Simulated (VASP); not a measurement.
# A VASP study of Al2O3 (Corundum) (LDA): structure first, properties next, part 2 of 9

Aim: relax Al2O3 (Corundum) with LDA, compute its properties on that cell and hold them against experiment. The start is a cell from a database of measured crystal structures.

VASP 6.6.1, plane waves and PAW; the level of theory is named at each step.

So far. Step 2 (Full relaxation (LDA)): It ends with a largest force of 0.006 eV/Å and a pressure of 0.09 GPa. The volume lies -1.8 % from that of the database's start, which holds the thermal and zero-point expansion of its experiment. The relaxed cell has a = 4.734, c = 12.903 Å (conventional setting).

### Step 3. Second relaxation

Level of this step: LDA; plane waves and PAW (Al, O) (VASP).

The basis stayed that of the start cell while the cell moved. A rerun from the cell reached resets it; the error of the finite cutoff stays.

INCAR

```
SYSTEM = Al2O3
PREC = Accurate
ENCUT = 520
EDIFF = 1E-06
NELM = 100
ISMEAR = 0
SIGMA = 0.05
LREAL = .FALSE.
ALGO = Normal
GGA = CA
NBANDS = 34
LORBIT = 11
LWAVE = .FALSE.
LCHARG = .FALSE.
KPAR = 8
IBRION = 2
NSW = 60
ISIF = 3
EDIFFG = -0.01
```

POSCAR

```
Al2O3
1.0
    2.3670620062      1.3666238864      4.3008486415
   -2.3670620062      1.3666238864      4.3008486415
    0.0000000000     -2.7332477729      4.3008486415
Al O
4 6
Direct
    0.3519681835      0.3519681835      0.3519681835
    0.1480318165      0.1480318165      0.1480318165
    0.6480318165      0.6480318165      0.6480318165
    0.8519681835      0.8519681835      0.8519681835
    0.5557658886      0.9442341114      0.2500000000
    0.2500000000      0.5557658886      0.9442341114
    0.9442341114      0.2500000000      0.5557658886
    0.4442341114      0.0557658886      0.7500000000
    0.7500000000      0.4442341114      0.0557658886
    0.0557658886      0.7500000000      0.4442341114
```

KPOINTS

```
Automatic mesh
0
Gamma
6 6 6
0 0 0
```

The projector-augmented-wave data sets are Al and O (LDA family, release 64).

Started as:

```bash
mpirun -np 8 vasp_std
```

What it wrote:

```text
[banner, memory and clock lines left out]
running    8 mpi-ranks, on    1 nodes
 distrk:  each k-point on    1 cores,    8 groups
 distr:  one band on    1 cores,    1 groups

 POSCAR found type information on POSCAR AlO
 POSCAR found :  2 types and      10 ions
 [... a notice as in an earlier step ...]

 LDA part: xc-table for (Slater(with rela. corr.)+CA(PZ))
 , standard interpolation
 POSCAR, INCAR and KPOINTS ok, starting setup
 FFT: planning ... GRIDC
 FFT: planning ... GRID_SOFT
 FFT: planning ... GRID
 WAVECAR not read
 entering main loop
       N       E                     dE             d eps       ncg     rms          rms(c)
DAV:   1     0.219011602034E+03    0.21901E+03   -0.25632E+04  2176   0.135E+03
DAV:   2    -0.792902799300E+02   -0.29830E+03   -0.28784E+03  2768   0.292E+02
DAV:   3    -0.914841158607E+02   -0.12194E+02   -0.12150E+02  2806   0.605E+01
DAV:   4    -0.915735632502E+02   -0.89447E-01   -0.89389E-01  2728   0.597E+00
DAV:   5    -0.915744251215E+02   -0.86187E-03   -0.86160E-03  2726   0.583E-01    0.177E+01
DAV:   6    -0.832966394641E+02    0.82778E+01   -0.30163E+01  2664   0.292E+01    0.633E+00
DAV:   7    -0.831908014273E+02    0.10584E+00   -0.88204E-01  2670   0.465E+00    0.320E+00
DAV:   8    -0.831115228923E+02    0.79279E-01   -0.76383E-02  2696   0.207E+00    0.741E-01
DAV:   9    -0.831045449277E+02    0.69780E-02   -0.13443E-02  2800   0.612E-01    0.269E-01
DAV:  10    -0.831046068319E+02   -0.61904E-04   -0.47020E-04  2562   0.136E-01    0.642E-02
DAV:  11    -0.831045884726E+02    0.18359E-04   -0.12899E-04  2672   0.667E-02    0.261E-02
DAV:  12    -0.831045886107E+02   -0.13814E-06   -0.38660E-06  2660   0.133E-02
   1 F= -.83104589E+02 E0= -.83104589E+02  d E =-.831046E+02
 curvature:   0.00 expect dE= 0.000E+00 dE for cont linesearch  0.000E+00
 trial: gam= 0.00000 g(F)=  0.796E-05 g(S)=  0.131E-04 ort = 0.000E+00 (trialstep = 0.100E+01)
 search vector abs. value=  0.211E-04
 reached required accuracy - stopping structural energy minimisation
```

Wall time 8.8 s (8 MPI ranks of Intel Xeon 6975P-C (Granite Rapids), shared host); peak memory 1.9 GiB; 66 s of CPU time.

OUTCAR, selected parts (step 3):

```text
  LATTYP: Found a trigonal (rhomboedric) cell.
 ALAT       =     5.0958750402
 COS(alpha) =     0.5684692727

 Found     32 irreducible k-points:

   ENCUT  =  520.0 eV  38.22 Ry    6.18 a.u.   9.47  9.47  9.47*2*pi/ulx,y,z

   NELECT =      48.0000    total number of electrons

 E-fermi :   6.3302

 k-point     1 :       0.0000    0.0000    0.0000
  band No.  band energies     occupation
    ...
     20       5.5123      2.00000
     21       5.5123      2.00000
     22       5.9914      2.00000
     23       5.9914      2.00000
     24       6.0325      2.00000
     25      12.4364      0.00000
     26      15.0986      0.00000
     27      16.7909      0.00000
     28      17.5560      0.00000
     29      17.5560      0.00000
    ...

 k-point     2 :       0.1667    0.0000    0.0000
  band No.  band energies     occupation
    ...
     20       5.1376      2.00000
     21       5.3148      2.00000
     22       5.6784      2.00000
     23       5.9496      2.00000
     24       5.9802      2.00000
     25      13.0520      0.00000
     26      15.6091      0.00000
     27      16.3643      0.00000
     28      17.1134      0.00000
     29      17.3006      0.00000
    ...

  Total        0.0353441      0.0353441      0.0147635     -0.0000000     -0.0000000      0.0000000
  in kB        0.6783647      0.6783647      0.2833576     -0.0000000     -0.0000000      0.0000000
  external PRESSURE =       0.5466957 kB  Pullay stress =       0.0000000 kB

  energy-cutoff  :      520.00
  volume of cell :       83.48
      direct lattice vectors                 reciprocal lattice vectors
     2.367062006  1.366623886  4.300848642     0.211232320  0.121955037  0.077504084
    -2.367062006  1.366623886  4.300848642    -0.211232320  0.121955037  0.077504084
     0.000000000 -2.733247773  4.300848642     0.000000000 -0.243910074  0.077504084

 POSITION                                       TOTAL-FORCE (eV/Angst)
 -----------------------------------------------------------------------------------
      0.00000     -0.00000      4.54129        -0.000000     -0.000000      0.006411
      0.00000     -0.00000      1.90999        -0.000000      0.000000     -0.006411
      0.00000     -0.00000      8.36126        -0.000000      0.000000     -0.006411
      0.00000     -0.00000     10.99256        -0.000000     -0.000000      0.006411
     -0.91953      1.36662      7.52649         0.000332      0.000000      0.000000
     -0.72377     -1.47965      7.52649        -0.000166      0.000288      0.000000
      1.64330      0.11302      7.52649        -0.000166     -0.000288      0.000000
      0.91953     -1.36662      5.37606        -0.000332      0.000000      0.000000
      0.72377      1.47965      5.37606         0.000166     -0.000288      0.000000
     -1.64330     -0.11302      5.37606         0.000166      0.000288      0.000000
 -----------------------------------------------------------------------------------
    total drift:                                0.000000      0.000000     -0.000000

  FREE ENERGIE OF THE ION-ELECTRON SYSTEM (eV)
  ---------------------------------------------------
  free  energy   TOTEN  =       -83.1045886107 eV

  energy  without entropy=      -83.1045886107  energy(sigma->0) =      -83.10458861

 total charge
# of ion       s       p       d       tot
------------------------------------------
    1        0.321   0.425   0.000   0.746
    2        0.321   0.425   0.000   0.746
    3        0.321   0.425   0.000   0.746
    4        0.321   0.425   0.000   0.746
    5        1.537   3.637   0.000   5.173
    6        1.537   3.637   0.000   5.173
    7        1.537   3.637   0.000   5.173
    8        1.537   3.637   0.000   5.173
    9        1.537   3.637   0.000   5.173
   10        1.537   3.637   0.000   5.173
--------------------------------------------------
tot         10.504  23.519   0.000  34.023

[... 5 parts as in an earlier step ...]

[... 7 further parts left out ...]
```

Little changed from the start: no atom moved by 0.005 Å and no cell edge by 0.1 %.

Numbers from this step:

- free energy (TOTEN): -83.1046 eV
- pressure: 0.05467 GPa
- SCF cycles over all ionic steps: 12

It ends with a largest force of 0.006 eV/Å and a pressure of 0.05 GPa. The volume moved by under 0.01 %: the run met its threshold at the first step.

### Step 4. Density, ELF and potential (LDA)

The relaxed cell gets a fresh self-consistent run, on a basis set for its own volume, to fix the density and to check the remaining stress.

INCAR: that of step 3 with these lines changed.

```diff
@@ -13,7 +13,5 @@
 LWAVE = .FALSE.
-LCHARG = .FALSE.
-KPAR = 8
-IBRION = 2
-NSW = 60
-ISIF = 3
-EDIFFG = -0.01
+LCHARG = .TRUE.
+ISIF = 2
+LELF = .TRUE.
+LVHAR = .TRUE.
```

POSCAR is that of step 3.

KPOINTS is that of step 3.

Started as:

```bash
mpirun -np 8 vasp_std
```

What it wrote:

```text
[banner, memory and clock lines left out]
running    8 mpi-ranks, on    1 nodes
 distrk:  each k-point on    8 cores,    1 groups
 distr:  one band on    1 cores,    8 groups

 POSCAR found type information on POSCAR AlO
 POSCAR found :  2 types and      10 ions
 [... a notice as in an earlier step ...]

 LDA part: xc-table for (Slater(with rela. corr.)+CA(PZ))
 , standard interpolation
|                                                                             |
|           W    W    AA    RRRRR   N    N  II  N    N   GGGG   !!!           |
|           W    W   A  A   R    R  NN   N  II  NN   N  G    G  !!!           |
|           W    W  A    A  R    R  N N  N  II  N N  N  G       !!!           |
|           W WW W  AAAAAA  RRRRR   N  N N  II  N  N N  G  GGG   !            |
|           WW  WW  A    A  R   R   N   NN  II  N   NN  G    G                |
|           W    W  A    A  R    R  N    N  II  N    N   GGGG   !!!           |
|                                                                             |
|     The number of bands has been changed from the values supplied in [...]  |
|     The orbitals not found in the WAVECAR file will be initialized with     |
|     random numbers, which is usually adequate. For correlated               |
|     calculations, however, you should redo the groundstate calculation.     |
|     I found NBANDS = 34. Now, NBANDS = 40.                                  |
|                                                                             |

 POSCAR, INCAR and KPOINTS ok, starting setup
 FFT: planning ... GRIDC
 FFT: planning ... GRID_SOFT
 FFT: planning ... GRID
 WAVECAR not read
 entering main loop
       N       E                     dE             d eps       ncg     rms          rms(c)
DAV:   1     0.192315643267E+03    0.19232E+03   -0.24925E+04  2568   0.115E+03
DAV:   2    -0.801947321254E+02   -0.27251E+03   -0.26279E+03  3104   0.262E+02
DAV:   3    -0.915019107890E+02   -0.11307E+02   -0.11265E+02  3352   0.517E+01
DAV:   4    -0.915738300537E+02   -0.71919E-01   -0.71893E-01  3128   0.477E+00
DAV:   5    -0.915744306109E+02   -0.60056E-03   -0.60053E-03  3168   0.426E-01    0.177E+01
DAV:   6    -0.832876145802E+02    0.82868E+01   -0.21637E+01  3192   0.248E+01    0.625E+00
DAV:   7    -0.831937404183E+02    0.93874E-01   -0.91372E-01  3160   0.428E+00    0.326E+00
DAV:   8    -0.831117200475E+02    0.82020E-01   -0.84379E-02  3128   0.194E+00    0.725E-01
DAV:   9    -0.831045266742E+02    0.71934E-02   -0.10949E-02  3312   0.544E-01    0.270E-01
DAV:  10    -0.831046105984E+02   -0.83924E-04   -0.61199E-04  2976   0.128E-01    0.727E-02
DAV:  11    -0.831045884816E+02    0.22117E-04   -0.11848E-04  3120   0.615E-02    0.262E-02
DAV:  12    -0.831045886447E+02   -0.16305E-06   -0.36075E-06  3072   0.115E-02
   1 F= -.83104589E+02 E0= -.83104589E+02  d E =-.134807E-18
```

Run time: 9 s. Hardware: 8 MPI ranks; peak memory 1.1 GiB.

OUTCAR, selected parts (step 4):

```text
 Found     32 irreducible k-points:

   k-points           NKPTS =     32   k-points in BZ     NKDIM =     32   number of bands    NBANDS=     40

   NELECT =      48.0000    total number of electrons

 E-fermi :   6.3262

 k-point     2 :       0.1667    0.0000    0.0000
  band No.  band energies     occupation
    ...
     20       5.1376      2.00000
     21       5.3148      2.00000
     22       5.6784      2.00000
     23       5.9496      2.00000
     24       5.9802      2.00000
     25      13.0520      0.00000
     26      15.6091      0.00000
     27      16.3643      0.00000
     28      17.1135      0.00000
     29      17.3006      0.00000
    ...

 k-point     3 :       0.3333    0.0000    0.0000
  band No.  band energies     occupation
    ...
     20       4.6452      2.00000
     21       5.1514      2.00000
     22       5.4672      2.00000
     23       5.7943      2.00000
     24       5.8395      2.00000
     25      14.3311      0.00000
     26      15.8372      0.00000
     27      16.1005      0.00000
     28      16.6003      0.00000
     29      16.8706      0.00000
    ...

  Total        0.0348879      0.0348879      0.0144030     -0.0000000     -0.0000000      0.0000000
  in kB        0.6696087      0.6696087      0.2764395     -0.0000000     -0.0000000      0.0000000
  external PRESSURE =       0.5385523 kB  Pullay stress =       0.0000000 kB

 POSITION                                       TOTAL-FORCE (eV/Angst)
 -----------------------------------------------------------------------------------
      0.00000     -0.00000      4.54129        -0.000000     -0.000000      0.006425
      0.00000     -0.00000      1.90999        -0.000000      0.000000     -0.006425
      0.00000     -0.00000      8.36126        -0.000000      0.000000     -0.006425
      0.00000     -0.00000     10.99256        -0.000000     -0.000000      0.006425
     -0.91953      1.36662      7.52649         0.000361     -0.000000     -0.000000
     -0.72377     -1.47965      7.52649        -0.000180      0.000312     -0.000000
      1.64330      0.11302      7.52649        -0.000180     -0.000312     -0.000000
      0.91953     -1.36662      5.37606        -0.000361     -0.000000     -0.000000
      0.72377      1.47965      5.37606         0.000180     -0.000312     -0.000000
     -1.64330     -0.11302      5.37606         0.000180      0.000312     -0.000000
 -----------------------------------------------------------------------------------
    total drift:                                0.000000      0.000000     -0.000000

  FREE ENERGIE OF THE ION-ELECTRON SYSTEM (eV)
  ---------------------------------------------------
  free  energy   TOTEN  =       -83.1045886447 eV

  energy  without entropy=      -83.1045886447  energy(sigma->0) =      -83.10458864

[... 12 parts as in an earlier step ...]

[... 2 further parts left out ...]
```

Numbers from this step:

```
SCF cycles   : 12
bands        : 40
Fermi energy : 6.326 eV
pressure     : 0.05386 GPa
```

Valence electrons inside each PAW sphere by angular momentum. Sphere charges, by row:

| atom | s (e) | p (e) | d (e) | tot (e) |
| --- | --- | --- | --- | --- |
| Al1 | 0.321 | 0.425 | 0 | 0.746 |
| Al2 | 0.321 | 0.425 | 0 | 0.746 |
| Al3 | 0.321 | 0.425 | 0 | 0.746 |
| Al4 | 0.321 | 0.425 | 0 | 0.746 |
| O5 | 1.537 | 3.637 | 0 | 5.173 |
| O6 | 1.537 | 3.637 | 0 | 5.173 |
| O7 | 1.537 | 3.637 | 0 | 5.173 |
| O8 | 1.537 | 3.637 | 0 | 5.173 |
| O9 | 1.537 | 3.637 | 0 | 5.173 |
| O10 | 1.537 | 3.637 | 0 | 5.173 |

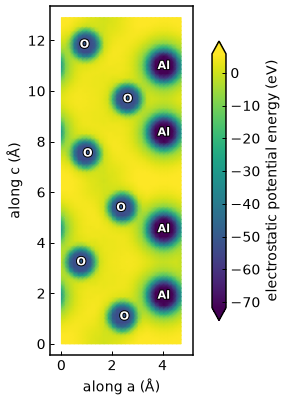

Electrostatic potential energy in the ac plane of the conventional cell at fractional y = 0.000, with atoms of Al and O within 0.2 Å of it. With pseudopotentials it is smooth inside the atoms' cores, unlike the true potential. The map starts off the cell's origin, so that atoms lie inside it.

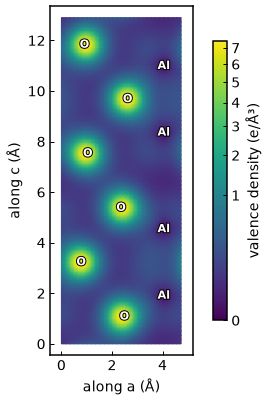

Valence density in the ac plane of the conventional cell at fractional y = 0.000, with atoms of Al and O within 0.2 Å of it. It is the smooth field of the valence electrons, not physical close to the nuclei. The map starts off the cell's origin, so that atoms lie inside it. The colour scale is stretched toward low values.

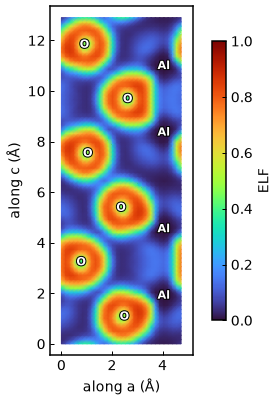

ELF in the ac plane of the conventional cell at fractional y = 0.000, with atoms of Al and O within 0.2 Å of it. It is the smooth field of the valence electrons, not physical close to the nuclei. The map starts off the cell's origin, so that atoms lie inside it.

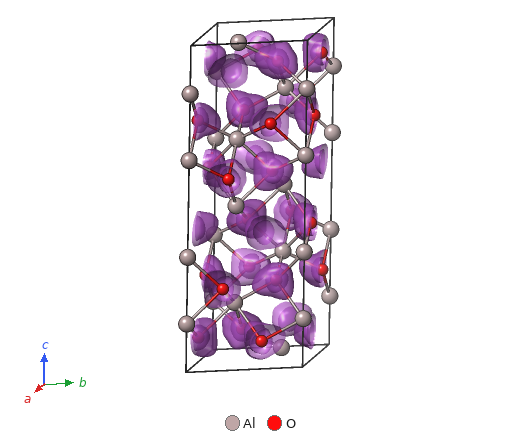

Surface of ELF = 0.78.

In this run the pressure is 0.05 GPa, small enough to go on.

(Continued in part 3 of 9.)

[Lines on the potential files, build, host, timing and source positions are cut from VASP's logs without a mark.]

[Logs are printed without paths, hosts, clocks, repeated set-up lines and the standing remarks that a program may print on its own settings, such as how far it seeks lower states.]

[Hosts, paths, dates, database ids (printed as entryN), source tags and the programs' standing remarks are cut or masked in the printed files.]
